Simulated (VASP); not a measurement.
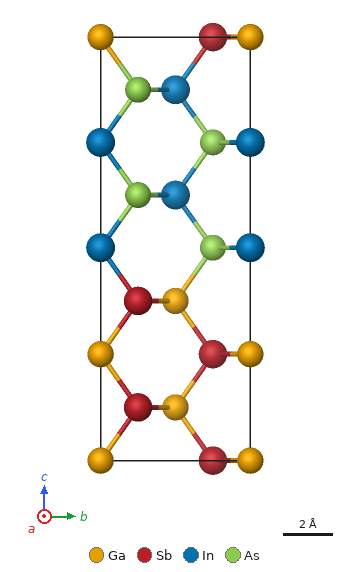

Starting structure of an interface cell of composition InGaSbAs. A ball-and-stick model of the cell of the calculation, seen along the a axis.

The run lets the atoms and part of the cell move.

Method: VASP 6.6.1, Kohn-Sham DFT of a periodic cell, LDA, VASP PAW LDA potentials, recommended.

Input file:
```
SYSTEM = InGaSbAs
ALGO     = Fast           ! electronic algorithm
EDIFF    = 1E-6           ! SCF threshold, eV
EDIFFG   = -0.02          ! ionic threshold
ENCUT    = 220            ! plane-wave cutoff, eV
IBRION   = 2              ! ionic algorithm
ISIF     = 3              ! what is computed and relaxed
ISMEAR   = 0              ! smearing method
KPAR     = 2            
LASPH    = .True.         ! aspherical terms in the spheres
LATTICE_CONSTRAINTS= .FALSE. .FALSE. .TRUE.
LCHARG   = .False.        ! write CHGCAR
LREAL    = .False.        ! projectors in reciprocal space
LWAVE    = .False.        ! write WAVECAR
NELM     = 60             ! most SCF steps
NSW      = 40             ! ionic steps
PREC     = Accurate       ! precision mode
SIGMA    = 0.05           ! smearing width, eV
```

Command:
```bash
cat potpaw_LDA.64/Ga_d/POTCAR potpaw_LDA.64/Sb/POTCAR potpaw_LDA.64/In_d/POTCAR potpaw_LDA.64/As/POTCAR > POTCAR
mpirun -np 8 vasp_std > vasp.out
```

The structure:
```
Ga Sb In As
1.0
     4.32903    0.00000    0.00000
     0.00000    6.12217    0.00000
     0.00000    0.00000   17.31624
Ga Sb In As
4 4 4 4
Direct
  0.00000 0.00000 0.00000
  0.50000 0.50000 0.12568
  0.00000 0.00000 0.25135
  0.50000 0.50000 0.37703
  0.00000 0.25000 0.12568
  0.50000 0.75000 0.00000
  0.00000 0.25000 0.37703
  0.50000 0.75000 0.25135
  0.00000 0.00000 0.50270
  0.50000 0.50000 0.62703
  0.00000 0.00000 0.75135
  0.50000 0.50000 0.87568
  0.00000 0.25000 0.62703
  0.50000 0.75000 0.50270
  0.00000 0.25000 0.87568
  0.50000 0.75000 0.75135
```

> Predict the outcome.

The largest move relative to the cell is that of an In atom, 0.16 Å roughly along −b. Largest moves by element: In 0.16 Å, Sb 0.14 Å, Ga 0.09 Å, As 0.09 Å. Cell: a unchanged at 4.329 Å, b unchanged at 6.122 Å, c 17.316 → 16.420 Å (−5.2 %). Volume −5.2 %. Among the contacts that change: As–Ga 2.661 → 2.415 Å, As–Ga 2.641 → 2.416 Å, In–Sb 2.641 → 2.776 Å, In–Sb 2.661 → 2.775 Å. Among the angles between lasting bonds that change: Ga–Sb–In 109.8° → 101.7°, Ga–Sb–In 109.5° → 101.9°, Sb–In–As 109.2° → 101.7°. The energy falls by 0.957 eV per cell of the calculation in 30 geometry steps. Largest force component: 1 eV/Å at the start, 0.014 eV/Å at the end. The pressure goes from −7.55 to −3.26 GPa.

History of the run:

```
step  E − E(0), meV/atom  largest force component, eV/Å  pressure, GPa  volume, Å³/atom
   0                0.00                         1.0338          -7.55           28.683
   1              -36.50                         1.0442          -1.77           26.872
   2              -40.91                         0.9427          -3.22           27.308
   3              -55.15                         0.2870          -3.14           27.239
   4              -55.73                         0.2766          -3.28           27.223
   5              -56.77                         0.0819          -3.66           27.256
   6              -56.85                         0.1187          -3.45           27.266
   7              -56.86                         0.1380          -3.51           27.270
   8              -57.14                         0.1124          -3.21           27.177
   9              -57.14                         0.1100          -3.15           27.171
  10              -57.50                         0.0988          -3.14           27.172
  11              -58.26                         0.1332          -3.19           27.173
  12              -58.40                         0.2729          -3.01           27.176
  13              -58.57                         0.1940          -3.16           27.175
  14              -58.91                         0.1533          -3.32           27.201
  15              -59.25                         0.1102          -3.45           27.241
  16              -59.25                         0.1227          -3.86           27.322
  17              -59.36                         0.1130          -3.47           27.275
  18              -59.62                         0.0660          -3.34           27.224
  19              -59.66                         0.0666          -3.34           27.204
  21              -59.66                         0.0668          -3.21           27.195
  22              -59.66                         0.0667          -3.25           27.198
  23              -59.71                         0.0467          -3.28           27.199
  24              -59.75                         0.0381          -3.20           27.200
  25              -59.74                         0.0799          -3.35           27.202
  26              -59.76                         0.0525          -3.27           27.201
  27              -59.79                         0.0272          -3.40           27.212
  28              -59.79                         0.0280          -3.31           27.214
  29              -59.80                         0.0282          -3.33           27.217
  30              -59.81                         0.0141          -3.26           27.199
```

The end point in the same view:

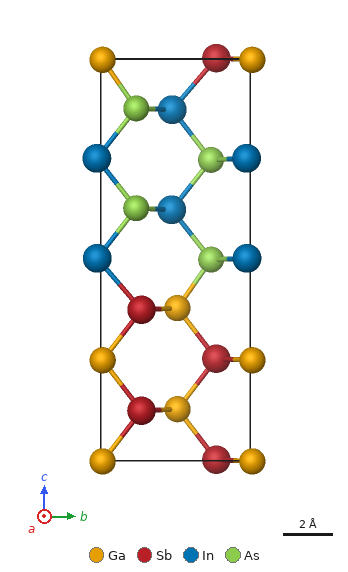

Run time: the LDA cell relaxation behind this (16 atoms in its input) took 4.7 min (wall time) on 8 MPI ranks of Intel Xeon Platinum 8488C (Sapphire Rapids). The host was shared with other jobs.

A closer look at the VASP input:

A setting needs another look in the VASP run above. ENCUT = 220 eV lies below the default cutoff (ENMAX) of the Ga_d potential. An incomplete basis shows most in the stress, where it acts as a false pressure (Pulay stress), and so also in a relaxed cell. The usual choice for stresses is about 1.3 times the largest ENMAX.

So the calculation was run again with this line in the INCAR, and nothing else changed:

```
ENCUT = 380
```

|  | first run | second run |
| --- | --- | --- |
| relaxed volume per atom (Å³) | 27.20 | 28.38 |
| relaxed length of the third cell vector (Å) | 16.420 | 17.135 |
| gap on the k mesh (eV) | 0.26 | 0.12 |

With the change the relaxed volume per atom grows by 1.18 Å³ (4.3 %) and the gap falls by 0.14 eV. As far as this setting goes, the second run's values are the better ones. The other settings and the input cell are as before, and weren't tested. Both runs hold part of the cell fixed (LATTICE_CONSTRAINTS).

Both runs used VASP 6.6.1, the later one in a build with local bug fixes that don't change this comparison. The second took 56 min on one core of an Intel Xeon Platinum 8259CL, on a shared host.
